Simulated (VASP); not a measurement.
**Geometry relaxation of SiB (part 2 of 5)**

The same run, continued: SiB (P1, 8 atoms in the cell); Kohn-Sham DFT of a periodic cell, PBE, VASP PAW PBE potentials, recommended, no spin polarisation (VASP 6.6.1); cutoff 520 eV, 8×8×4 k-mesh, Gaussian smearing of 0.15 eV. The structure was built on a prototype by a generator; it need not be a known phase.

Geometry of the input (Å; fractional positions):
```
6.4459  0.0474  -0.0867
-1.5910  2.7515  0.0072
-0.0796  -0.0308  5.7881
Si 0.3313  0.3265  0.5194
Si 0.8271  0.3111  0.5228
Si 0.1578  0.6757  0.0197
Si 0.6597  0.7035  0.0248
B  0.3370  0.3452  0.8680
B  0.8448  0.3581  0.8679
B  0.1608  0.6860  0.3585
B  0.6834  0.6717  0.3537
```

OSZICAR, continued:
```
DAV:   1    -0.456696633093E+02   -0.58879E-01   -0.24890E+00  5705   0.104E+01    0.514E-01
RMM:   2    -0.456664192699E+02    0.32440E-02   -0.40860E-02  5018   0.132E+00    0.288E-01
RMM:   3    -0.456642380443E+02    0.21812E-02   -0.11965E-02  5066   0.609E-01    0.594E-02
RMM:   4    -0.456643605840E+02   -0.12254E-03   -0.21266E-03  5291   0.242E-01    0.345E-02
RMM:   5    -0.456643619203E+02   -0.13363E-05   -0.34810E-04  5083   0.106E-01    0.121E-02
RMM:   6    -0.456643684173E+02   -0.64970E-05   -0.68749E-05  4538   0.469E-02
  24 F= -.45664368E+02 E0= -.45654392E+02  d E =-.535824E-01
       N       E                     dE             d eps       ncg     rms          rms(c)
DAV:   1    -0.457000656147E+02   -0.35704E-01   -0.29099E+00  5536   0.113E+01    0.574E-01
RMM:   2    -0.456958531009E+02    0.42125E-02   -0.49042E-02  5017   0.146E+00    0.318E-01
RMM:   3    -0.456931925198E+02    0.26606E-02   -0.13501E-02  5056   0.658E-01    0.724E-02
RMM:   4    -0.456933153891E+02   -0.12287E-03   -0.24382E-03  5266   0.263E-01    0.416E-02
RMM:   5    -0.456933158260E+02   -0.43688E-06   -0.52744E-04  5045   0.126E-01    0.148E-02
RMM:   6    -0.456933158256E+02    0.43474E-09   -0.10315E-04  5123   0.573E-02    0.113E-02
RMM:   7    -0.456933185359E+02   -0.27104E-05   -0.21007E-05  3316   0.263E-02
  25 F= -.45693319E+02 E0= -.45682033E+02  d E =-.825325E-01
       N       E                     dE             d eps       ncg     rms          rms(c)
DAV:   1    -0.456781485510E+02    0.15167E-01   -0.12028E+01  5491   0.228E+01    0.130E+00
RMM:   2    -0.456527057156E+02    0.25443E-01   -0.23189E-01  5016   0.317E+00    0.693E-01
RMM:   3    -0.456390873983E+02    0.13618E-01   -0.68142E-02  5047   0.145E+00    0.164E-01
RMM:   4    -0.456393101944E+02   -0.22280E-03   -0.11087E-02  5269   0.575E-01    0.800E-02
RMM:   5    -0.456393283679E+02   -0.18173E-04   -0.20958E-03  5072   0.259E-01    0.320E-02
RMM:   6    -0.456393564880E+02   -0.28120E-04   -0.47016E-04  5196   0.121E-01    0.280E-02
RMM:   7    -0.456393633173E+02   -0.68293E-05   -0.10394E-04  5103   0.575E-02    0.363E-03
RMM:   8    -0.456393652497E+02   -0.19324E-05   -0.20904E-05  3360   0.263E-02
  26 F= -.45639365E+02 E0= -.45634973E+02  d E =-.285793E-01
       N       E                     dE             d eps       ncg     rms          rms(c)
DAV:   1    -0.457287591322E+02   -0.89396E-01   -0.84276E+00  5238   0.192E+01    0.107E+00
RMM:   2    -0.457091983288E+02    0.19561E-01   -0.15256E-01  5016   0.260E+00    0.598E-01
RMM:   3    -0.456977616922E+02    0.11437E-01   -0.45914E-02  5033   0.124E+00    0.112E-01
RMM:   4    -0.456981252691E+02   -0.36358E-03   -0.73258E-03  5257   0.474E-01    0.722E-02
RMM:   5    -0.456981388656E+02   -0.13597E-04   -0.18475E-03  5034   0.239E-01    0.303E-02
RMM:   6    -0.456981162405E+02    0.22625E-04   -0.38338E-04  5105   0.112E-01    0.208E-02
RMM:   7    -0.456981252594E+02   -0.90189E-05   -0.82610E-05  4838   0.488E-02
  27 F= -.45698125E+02 E0= -.45688050E+02  d E =-.873393E-01
       N       E                     dE             d eps       ncg     rms          rms(c)
DAV:   1    -0.457679469208E+02   -0.69831E-01   -0.26959E-01  5800   0.332E+00    0.225E-01
RMM:   2    -0.457674384433E+02    0.50848E-03   -0.82816E-03  5016   0.617E-01    0.110E-01
RMM:   3    -0.457671935876E+02    0.24486E-03   -0.18112E-03  5016   0.253E-01    0.308E-02
RMM:   4    -0.457672008902E+02   -0.73026E-05   -0.23334E-04  5132   0.976E-02    0.160E-02
RMM:   5    -0.457672034410E+02   -0.25508E-05   -0.51135E-05  4442   0.434E-02
  28 F= -.45767203E+02 E0= -.45756985E+02  d E =-.690782E-01
       N       E                     dE             d eps       ncg     rms          rms(c)
DAV:   1    -0.459227768833E+02   -0.15558E+00   -0.24289E+00  5084   0.996E+00    0.686E-01
RMM:   2    -0.459181932838E+02    0.45836E-02   -0.75549E-02  5016   0.188E+00    0.332E-01
RMM:   3    -0.459158960098E+02    0.22973E-02   -0.16284E-02  5016   0.767E-01    0.931E-02
RMM:   4    -0.459159521514E+02   -0.56142E-04   -0.20283E-03  5119   0.292E-01    0.504E-02
RMM:   5    -0.459159689008E+02   -0.16749E-04   -0.45416E-04  5137   0.130E-01    0.193E-02
RMM:   6    -0.459159763031E+02   -0.74024E-05   -0.88476E-05  5148   0.567E-02
  29 F= -.45915976E+02 E0= -.45905595E+02  d E =-.217851E+00
       N       E                     dE             d eps       ncg     rms          rms(c)
DAV:   1    -0.459735161077E+02   -0.57547E-01   -0.97904E+00  5218   0.200E+01    0.143E+00
RMM:   2    -0.459534367947E+02    0.20079E-01   -0.30963E-01  5016   0.382E+00    0.674E-01
RMM:   3    -0.459440312184E+02    0.94056E-02   -0.66262E-02  5016   0.155E+00    0.196E-01
RMM:   4    -0.459442319315E+02   -0.20071E-03   -0.82082E-03  5103   0.589E-01    0.110E-01
RMM:   5    -0.459443007799E+02   -0.68848E-04   -0.18818E-03  5157   0.261E-01    0.453E-02
RMM:   6    -0.459443312210E+02   -0.30441E-04   -0.36060E-04  5288   0.113E-01    0.254E-02
RMM:   7    -0.459443394508E+02   -0.82299E-05   -0.70580E-05  4759   0.529E-02
  30 F= -.45944339E+02 E0= -.45933112E+02  d E =-.246214E+00
       N       E                     dE             d eps       ncg     rms          rms(c)
DAV:   1    -0.459821421076E+02   -0.37811E-01   -0.17547E+00  5114   0.845E+00    0.585E-01
RMM:   2    -0.459783153953E+02    0.38267E-02   -0.54893E-02  5016   0.161E+00    0.287E-01
RMM:   3    -0.459766613178E+02    0.16541E-02   -0.11677E-02  5016   0.648E-01    0.842E-02
RMM:   4    -0.459766775473E+02   -0.16229E-04   -0.14190E-03  5094   0.247E-01    0.410E-02
RMM:   5    -0.459766823356E+02   -0.47883E-05   -0.32183E-04  5142   0.109E-01    0.139E-02
RMM:   6    -0.459766868246E+02   -0.44890E-05   -0.63117E-05  4618   0.479E-02
  31 F= -.45976687E+02 E0= -.45966054E+02  d E =-.278562E+00
       N       E                     dE             d eps       ncg     rms          rms(c)
DAV:   1    -0.460345829512E+02   -0.57901E-01   -0.76007E-01  5253   0.579E+00    0.325E-01
RMM:   2    -0.460332135877E+02    0.13694E-02   -0.16603E-02  5016   0.872E-01    0.151E-01
RMM:   3    -0.460326631608E+02    0.55043E-03   -0.40359E-03  5016   0.364E-01    0.430E-02
RMM:   4    -0.460326876985E+02   -0.24538E-04   -0.57415E-04  5167   0.148E-01    0.238E-02
RMM:   5    -0.460326914160E+02   -0.37176E-05   -0.11454E-04  5138   0.643E-02    0.984E-03
RMM:   6    -0.460326927522E+02   -0.13362E-05   -0.21104E-05  3300   0.286E-02
  32 F= -.46032693E+02 E0= -.46022997E+02  d E =-.560059E-01
       N       E                     dE             d eps       ncg     rms          rms(c)
DAV:   1    -0.461242583585E+02   -0.91567E-01   -0.63456E+00  5085   0.167E+01    0.947E-01
RMM:   2    -0.461134125249E+02    0.10846E-01   -0.14201E-01  5016   0.256E+00    0.440E-01
RMM:   3    -0.461085170817E+02    0.48954E-02   -0.34964E-02  5017   0.107E+00    0.123E-01
RMM:   4    -0.461087782172E+02   -0.26114E-03   -0.50275E-03  5168   0.437E-01    0.706E-02
RMM:   5    -0.461088137926E+02   -0.35575E-04   -0.98531E-04  5127   0.191E-01    0.256E-02
RMM:   6    -0.461088298944E+02   -0.16102E-04   -0.20510E-04  5310   0.855E-02    0.156E-02
RMM:   7    -0.461088323919E+02   -0.24975E-05   -0.36069E-05  3808   0.387E-02
  33 F= -.46108832E+02 E0= -.46100647E+02  d E =-.132146E+00
       N       E                     dE             d eps       ncg     rms          rms(c)
DAV:   1    -0.461521067141E+02   -0.43277E-01   -0.88160E-01  5639   0.625E+00    0.319E-01
RMM:   2    -0.461519309394E+02    0.17577E-03   -0.16884E-02  5016   0.888E-01    0.157E-01
RMM:   3    -0.461515219696E+02    0.40897E-03   -0.34368E-03  5020   0.367E-01    0.440E-02
RMM:   4    -0.461515616453E+02   -0.39676E-04   -0.62407E-04  5225   0.151E-01    0.264E-02
RMM:   5    -0.461515677907E+02   -0.61454E-05   -0.10334E-04  5142   0.641E-02    0.113E-02
RMM:   6    -0.461515696365E+02   -0.18458E-05   -0.18709E-05  3237   0.278E-02
  34 F= -.46151570E+02 E0= -.46143889E+02  d E =-.427372E-01
       N       E                     dE             d eps       ncg     rms          rms(c)
DAV:   1    -0.462124258967E+02   -0.60858E-01   -0.70763E+00  5112   0.178E+01    0.938E-01
RMM:   2    -0.462105762846E+02    0.18496E-02   -0.13868E-01  5016   0.256E+00    0.450E-01
RMM:   3    -0.462069838378E+02    0.35924E-02   -0.27848E-02  5020   0.105E+00    0.132E-01
RMM:   4    -0.462072752667E+02   -0.29143E-03   -0.51572E-03  5200   0.430E-01    0.810E-02
RMM:   5    -0.462073203136E+02   -0.45047E-04   -0.83193E-04  5160   0.182E-01    0.345E-02
RMM:   6    -0.462073358607E+02   -0.15547E-04   -0.16799E-04  5271   0.796E-02    0.176E-02
RMM:   7    -0.462073390291E+02   -0.31684E-05   -0.29571E-05  3700   0.355E-02
  35 F= -.46207339E+02 E0= -.46201542E+02  d E =-.985066E-01
       N       E                     dE             d eps       ncg     rms          rms(c)
DAV:   1    -0.462514958736E+02   -0.44160E-01   -0.14677E+00  5448   0.823E+00    0.342E-01
RMM:   2    -0.462510915466E+02    0.40433E-03   -0.21026E-02  5019   0.974E-01    0.165E-01
RMM:   3    -0.462507150783E+02    0.37647E-03   -0.46965E-03  5025   0.410E-01    0.581E-02
RMM:   4    -0.462507806589E+02   -0.65581E-04   -0.90054E-04  5238   0.174E-01    0.328E-02
RMM:   5    -0.462507927767E+02   -0.12118E-04   -0.14334E-04  5162   0.734E-02    0.133E-02
RMM:   6    -0.462507951485E+02   -0.23718E-05   -0.26591E-05  3444   0.322E-02
  36 F= -.46250795E+02 E0= -.46245926E+02  d E =-.434561E-01
       N       E                     dE             d eps       ncg     rms          rms(c)
DAV:   1    -0.463324111562E+02   -0.81618E-01   -0.11774E+01  5052   0.234E+01    0.983E-01
RMM:   2    -0.463280328539E+02    0.43783E-02   -0.17391E-01  5016   0.286E+00    0.473E-01
RMM:   3    -0.463244330599E+02    0.35998E-02   -0.38547E-02  5023   0.119E+00    0.168E-01
RMM:   4    -0.463249020787E+02   -0.46902E-03   -0.69534E-03  5209   0.493E-01    0.972E-02
RMM:   5    -0.463249890173E+02   -0.86939E-04   -0.11036E-03  5160   0.207E-01    0.391E-02
RMM:   6    -0.463250076213E+02   -0.18604E-04   -0.21667E-04  5283   0.905E-02    0.153E-02
RMM:   7    -0.463250117292E+02   -0.41079E-05   -0.42911E-05  4091   0.411E-02
  37 F= -.46325012E+02 E0= -.46321109E+02  d E =-.117673E+00
       N       E                     dE             d eps       ncg     rms          rms(c)
DAV:   1    -0.463863489449E+02   -0.61341E-01   -0.25294E+00  5415   0.109E+01    0.476E-01
RMM:   2    -0.463844722940E+02    0.18767E-02   -0.39701E-02  5016   0.133E+00    0.200E-01
RMM:   3    -0.463837484206E+02    0.72387E-03   -0.92590E-03  5025   0.549E-01    0.726E-02
RMM:   4    -0.463838738654E+02   -0.12544E-03   -0.15476E-03  5225   0.227E-01    0.442E-02
RMM:   5    -0.463838958352E+02   -0.21970E-04   -0.26577E-04  5131   0.964E-02    0.157E-02
RMM:   6    -0.463838999653E+02   -0.41302E-05   -0.52444E-05  4210   0.422E-02
  38 F= -.46383900E+02 E0= -.46380159E+02  d E =-.588882E-01
       N       E                     dE             d eps       ncg     rms          rms(c)
DAV:   1    -0.464710346063E+02   -0.87139E-01   -0.16799E+01  5016   0.281E+01    0.124E+00
RMM:   2    -0.464559607466E+02    0.15074E-01   -0.27439E-01  5016   0.359E+00    0.525E-01
RMM:   3    -0.464502761325E+02    0.56846E-02   -0.62757E-02  5016   0.145E+00    0.192E-01
RMM:   4    -0.464509718377E+02   -0.69571E-03   -0.95086E-03  5190   0.586E-01    0.118E-01
RMM:   5    -0.464511056838E+02   -0.13385E-03   -0.17752E-03  5119   0.251E-01    0.412E-02
RMM:   6    -0.464511308607E+02   -0.25177E-04   -0.35371E-04  5246   0.110E-01    0.306E-02
RMM:   7    -0.464511372623E+02   -0.64016E-05   -0.68559E-05  4693   0.514E-02
  39 F= -.46451137E+02 E0= -.46447598E+02  d E =-.126126E+00
       N       E                     dE             d eps       ncg     rms          rms(c)
DAV:   1    -0.464876651541E+02   -0.36534E-01   -0.28594E+00  5505   0.117E+01    0.488E-01
RMM:   2    -0.464849611977E+02    0.27040E-02   -0.49178E-02  5017   0.149E+00    0.220E-01
RMM:   3    -0.464842112183E+02    0.74998E-03   -0.12096E-02  5026   0.628E-01    0.849E-02
RMM:   4    -0.464843313781E+02   -0.12016E-03   -0.18325E-03  5195   0.256E-01    0.510E-02
RMM:   5    -0.464843526192E+02   -0.21241E-04   -0.34897E-04  5086   0.114E-01    0.170E-02
RMM:   6    -0.464843579377E+02   -0.53185E-05   -0.81857E-05  4927   0.527E-02
  40 F= -.46484358E+02 E0= -.46480619E+02  d E =-.332207E-01
       N       E                     dE             d eps       ncg     rms          rms(c)
DAV:   1    -0.464871438404E+02   -0.27912E-02   -0.32055E-01  5708   0.391E+00    0.163E-01
RMM:   2    -0.464868206850E+02    0.32316E-03   -0.55084E-03  5016   0.498E-01    0.737E-02
RMM:   3    -0.464867340715E+02    0.86613E-04   -0.13499E-03  5023   0.210E-01    0.284E-02
RMM:   4    -0.464867477872E+02   -0.13716E-04   -0.20459E-04  5195   0.859E-02    0.166E-02
RMM:   5    -0.464867507279E+02   -0.29407E-05   -0.38613E-05  3883   0.380E-02
  41 F= -.46486751E+02 E0= -.46482923E+02  d E =-.356135E-01
       N       E                     dE             d eps       ncg     rms          rms(c)
DAV:   1    -0.465068260404E+02   -0.20078E-01   -0.53296E-01  5097   0.487E+00    0.233E-01
RMM:   2    -0.465061547745E+02    0.67127E-03   -0.10976E-02  5016   0.719E-01    0.105E-01
RMM:   3    -0.465059137922E+02    0.24098E-03   -0.27577E-03  5016   0.301E-01    0.333E-02
RMM:   4    -0.465059314410E+02   -0.17649E-04   -0.32727E-04  5106   0.118E-01    0.199E-02
RMM:   5    -0.465059349586E+02   -0.35176E-05   -0.77758E-05  5065   0.533E-02
  42 F= -.46505935E+02 E0= -.46502016E+02  d E =-.191842E-01
       N       E                     dE             d eps       ncg     rms          rms(c)
DAV:   1    -0.465190379499E+02   -0.13107E-01   -0.11167E+00  5097   0.704E+00    0.339E-01
RMM:   2    -0.465176444001E+02    0.13935E-02   -0.23237E-02  5016   0.105E+00    0.152E-01
RMM:   3    -0.465171514395E+02    0.49296E-03   -0.58075E-03  5016   0.438E-01    0.486E-02
RMM:   4    -0.465171897398E+02   -0.38300E-04   -0.69195E-04  5110   0.171E-01    0.290E-02
RMM:   5    -0.465171976735E+02   -0.79337E-05   -0.16479E-04  5103   0.776E-02    0.981E-03
RMM:   6    -0.465171997435E+02   -0.20699E-05   -0.31983E-05  3548   0.332E-02
  43 F= -.46517200E+02 E0= -.46513202E+02  d E =-.304490E-01
       N       E                     dE             d eps       ncg     rms          rms(c)
DAV:   1    -0.465270418846E+02   -0.98442E-02   -0.36330E-01  5358   0.398E+00    0.200E-01
RMM:   2    -0.465270057453E+02    0.36139E-04   -0.82005E-03  5016   0.637E-01    0.102E-01
RMM:   3    -0.465268726981E+02    0.13305E-03   -0.18121E-03  5016   0.267E-01    0.292E-02
RMM:   4    -0.465268878130E+02   -0.15115E-04   -0.24152E-04  5166   0.101E-01    0.160E-02
RMM:   5    -0.465268911693E+02   -0.33564E-05   -0.49826E-05  4502   0.451E-02
  44 F= -.46526891E+02 E0= -.46522991E+02  d E =-.969143E-02
       N       E                     dE             d eps       ncg     rms          rms(c)
DAV:   1    -0.465285216974E+02   -0.16339E-02   -0.11853E-01  5538   0.227E+00    0.114E-01
RMM:   2    -0.465285132720E+02    0.84254E-05   -0.27029E-03  5016   0.366E-01    0.588E-02
RMM:   3    -0.465284717303E+02    0.41542E-04   -0.59904E-04  5016   0.154E-01    0.173E-02
RMM:   4    -0.465284767296E+02   -0.49993E-05   -0.79819E-05  5135   0.581E-02
  45 F= -.46528477E+02 E0= -.46524630E+02  d E =-.112770E-01
       N       E                     dE             d eps       ncg     rms          rms(c)
DAV:   1    -0.465354721559E+02   -0.70004E-02   -0.39214E-01  5028   0.427E+00    0.182E-01
RMM:   2    -0.465353822273E+02    0.89929E-04   -0.66637E-03  5016   0.580E-01    0.876E-02
RMM:   3    -0.465352766087E+02    0.10562E-03   -0.16258E-03  5023   0.247E-01    0.273E-02
RMM:   4    -0.465352999820E+02   -0.23373E-04   -0.27398E-04  5227   0.995E-02    0.169E-02
RMM:   5    -0.465353036317E+02   -0.36497E-05   -0.45666E-05  4146   0.442E-02
  46 F= -.46535304E+02 E0= -.46531424E+02  d E =-.682690E-02
       N       E                     dE             d eps       ncg     rms          rms(c)
DAV:   1    -0.465365425620E+02   -0.12426E-02   -0.11249E-01  5595   0.228E+00    0.960E-02
RMM:   2    -0.465365256808E+02    0.16881E-04   -0.19280E-03  5016   0.312E-01    0.467E-02
RMM:   3    -0.465364985517E+02    0.27129E-04   -0.46549E-04  5027   0.133E-01    0.151E-02
RMM:   4    -0.465365053223E+02   -0.67707E-05   -0.78245E-05  5026   0.535E-02
  47 F= -.46536505E+02 E0= -.46532614E+02  d E =-.802859E-02
       N       E                     dE             d eps       ncg     rms          rms(c)
DAV:   1    -0.465395434099E+02   -0.30449E-02   -0.25245E-01  5028   0.346E+00    0.156E-01
RMM:   2    -0.465393287308E+02    0.21468E-03   -0.37943E-03  5016   0.429E-01    0.737E-02
RMM:   3    -0.465391992179E+02    0.12951E-03   -0.98782E-04  5018   0.183E-01    0.194E-02
RMM:   4    -0.465392121753E+02   -0.12957E-04   -0.16589E-04  5206   0.741E-02    0.127E-02
RMM:   5    -0.465392133762E+02   -0.12009E-05   -0.23859E-05  3345   0.306E-02
  48 F= -.46539213E+02 E0= -.46535355E+02  d E =-.270805E-02
       N       E                     dE             d eps       ncg     rms          rms(c)
DAV:   1    -0.465392528024E+02   -0.40627E-04   -0.29264E-03  6288   0.371E-01    0.161E-02
RMM:   2    -0.465392498359E+02    0.29666E-05   -0.42588E-05  4096   0.447E-02
  49 F= -.46539250E+02 E0= -.46535396E+02  d E =-.274451E-02
       N       E                     dE             d eps       ncg     rms          rms(c)
DAV:   1    -0.465403877717E+02   -0.11350E-02   -0.12068E-01  5040   0.234E+00    0.111E-01
RMM:   2    -0.465403792225E+02    0.85492E-05   -0.24960E-03  5016   0.354E-01    0.578E-02
RMM:   3    -0.465403316651E+02    0.47557E-04   -0.51923E-04  5019   0.144E-01    0.168E-02
RMM:   4    -0.465403383339E+02   -0.66687E-05   -0.86098E-05  5163   0.563E-02
  50 F= -.46540338E+02 E0= -.46536510E+02  d E =-.108850E-02
       N       E                     dE             d eps       ncg     rms          rms(c)
DAV:   1    -0.465403435945E+02   -0.11929E-04   -0.38626E-04  6520   0.132E-01    0.706E-03
RMM:   2    -0.465403431909E+02    0.40361E-06   -0.58149E-06  2812   0.169E-02
  51 F= -.46540343E+02 E0= -.46536513E+02  d E =-.109336E-02
       N       E                     dE             d eps       ncg     rms          rms(c)
DAV:   1    -0.465407637606E+02   -0.42017E-03   -0.33521E-02  5064   0.125E+00    0.610E-02
RMM:   2    -0.465407357791E+02    0.27982E-04   -0.67479E-04  5016   0.180E-01    0.289E-02
RMM:   3    -0.465407225290E+02    0.13250E-04   -0.14612E-04  5018   0.726E-02    0.101E-02
RMM:   4    -0.465407243348E+02   -0.18058E-05   -0.23372E-05  3343   0.296E-02
  52 F= -.46540724E+02 E0= -.46536912E+02  d E =-.381144E-03
```

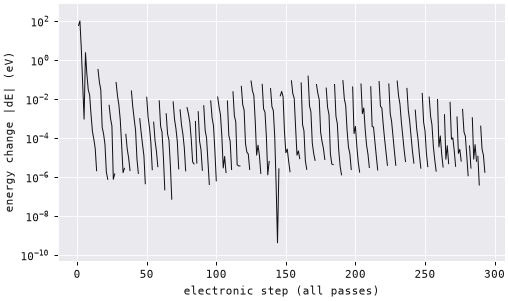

**Figure 1.** Convergence of the self-consistent field: energy change |dE| against the electronic step. Each stretch of the curve is the SCF of one geometry step of a relaxation. The 52 ionic steps take 2 to 14 electronic steps each. The density is held fixed in the first few steps, and dE rises again when its update begins.

Time and hardware: the PBE cell relaxation behind this (8 atoms in its input) took 18 min on 4 MPI ranks of Intel Xeon Platinum 8375C (Ice Lake). Command: `mpirun -np 4 vasp_std > vasp.out`. The host was shared with other jobs.

A closer look at the VASP input:

There is a warning in the output of the VASP run above:

```
You have a (more or less) 'small supercell' and for smaller cells
it is recommended to use the reciprocal-space projection scheme!
The real-space optimization is not efficient for small cells and it
is also less accurate ...
Therefore, set LREAL=.FALSE. in the INCAR file.
```

LREAL = Auto evaluates the projectors on a real-space grid. That approximation is meant to save time in large cells, and LREAL = .FALSE. avoids its error.

So the calculation was run again with this line in the INCAR, all else as before:

```
LREAL = .FALSE.
```

The warning no longer appears.

|  | first run | second run |
| --- | --- | --- |
| energy per atom, σ → 0 (eV) | -5.8171 | -5.8169 |

Here the values hardly move, which could only be known by checking.

Both runs used VASP 6.6.1, the later one in a build with local bug fixes. The second took 61 min on one core of an Intel Xeon Platinum 8375C, on a shared host.
